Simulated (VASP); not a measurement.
# Geometry relaxation, with input and output: ZnO (part 4 of 4)

Continued. System: ZnO (P6₃mc, 4 atoms in the cell). Method: Kohn-Sham DFT of a periodic cell, PBE, VASP PAW PBE potentials, recommended, no spin polarisation (VASP 6.6.1); cutoff 250 eV, 12×12×6 k-mesh, Gaussian smearing of 0.02 eV. The structure derives from an entry of the Crystallography Open Database.

Geometry of the input (Å; fractional positions):
```
3.0530  0.0000  0.0000
-1.5265  2.6440  -0.0000
0.0000  0.0000  4.8789
Zn 0.3333  0.6667  0.4984
Zn 0.6667  0.3333  0.9984
O  0.6667  0.3333  0.3806
O  0.3333  0.6667  0.8806
```

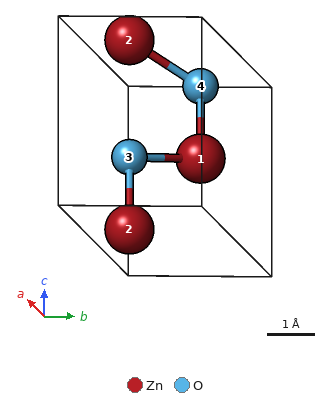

**Figure 1.** The input geometry (ball-and-stick view of the cell of the calculation, seen at an oblique angle; atoms are numbered from 1 in the order of the input).

Summary:

- outcome: converged
- space group (tolerance 0.01 Å): P6₃mc (186)
- electrons treated: 36
- free energy: −17.3452 eV
- Fermi energy: 4.249 eV
- gap on the k-point mesh: 0.92 eV
- pressure: −0.02 GPa
- final volume: 36.53 Å³
- largest force (length of the vector) at the end: 0.002 eV/Å
- final cell: a = 2.982 Å, b = 2.982 Å, c = 4.743 Å, α = 90.00°, β = 90.00°, γ = 120.00°
- hardware: 4 threads of Intel Xeon @ 2.50GHz (Skylake/Cascade Lake), 64 GiB of memory available, shared host
- wall time: 50 s (CPU time 3.3 min)
- peak memory: 0.14 GiB

The volume changed by more than 5 % on the plane waves of the start, so the result carries a basis error; a second relaxation from the end is advised.

Checking the settings:

There is a fault in the input of the VASP run above. ENCUT = 250 eV lies below the default cutoff (ENMAX) of the O potential. An incomplete basis shows most in the stress, where it acts as a false pressure (Pulay stress), and so also in a relaxed cell. The usual choice for stresses is about 1.3 times the largest ENMAX.

So the calculation was run again with this line in the INCAR, and nothing else changed:

```
ENCUT = 520
```

|  | first run | second run |
| --- | --- | --- |
| relaxed volume per atom (Å³) | 9.13 | 12.31 |
| relaxed length of the first cell vector (Å) | 2.982 | 3.279 |
| relaxed length of the third cell vector (Å) | 4.743 | 5.286 |
| gap on the k mesh (eV) | 0.92 | 0.73 |

With the change the relaxed volume per atom grows by 3.18 Å³ (35 %) and the gap falls by 0.19 eV. As far as this setting goes, the second run's values are the better ones. But the second run ends far from its input cell, whose plane waves it kept, so it should be relaxed again from there. The other settings and the input cell are as before, and weren't tested.

Both runs used VASP 6.6.1, the later one in a build with local bug fixes that don't change this comparison. The second took 169 s on one core of an Intel Xeon 6975P-C, on a shared host.

The calculation was started with:

```sh
cat potpaw_PBE.64/Zn/POTCAR potpaw_PBE.64/O/POTCAR > POTCAR
mpirun -np 4 vasp_std > vasp.out
```
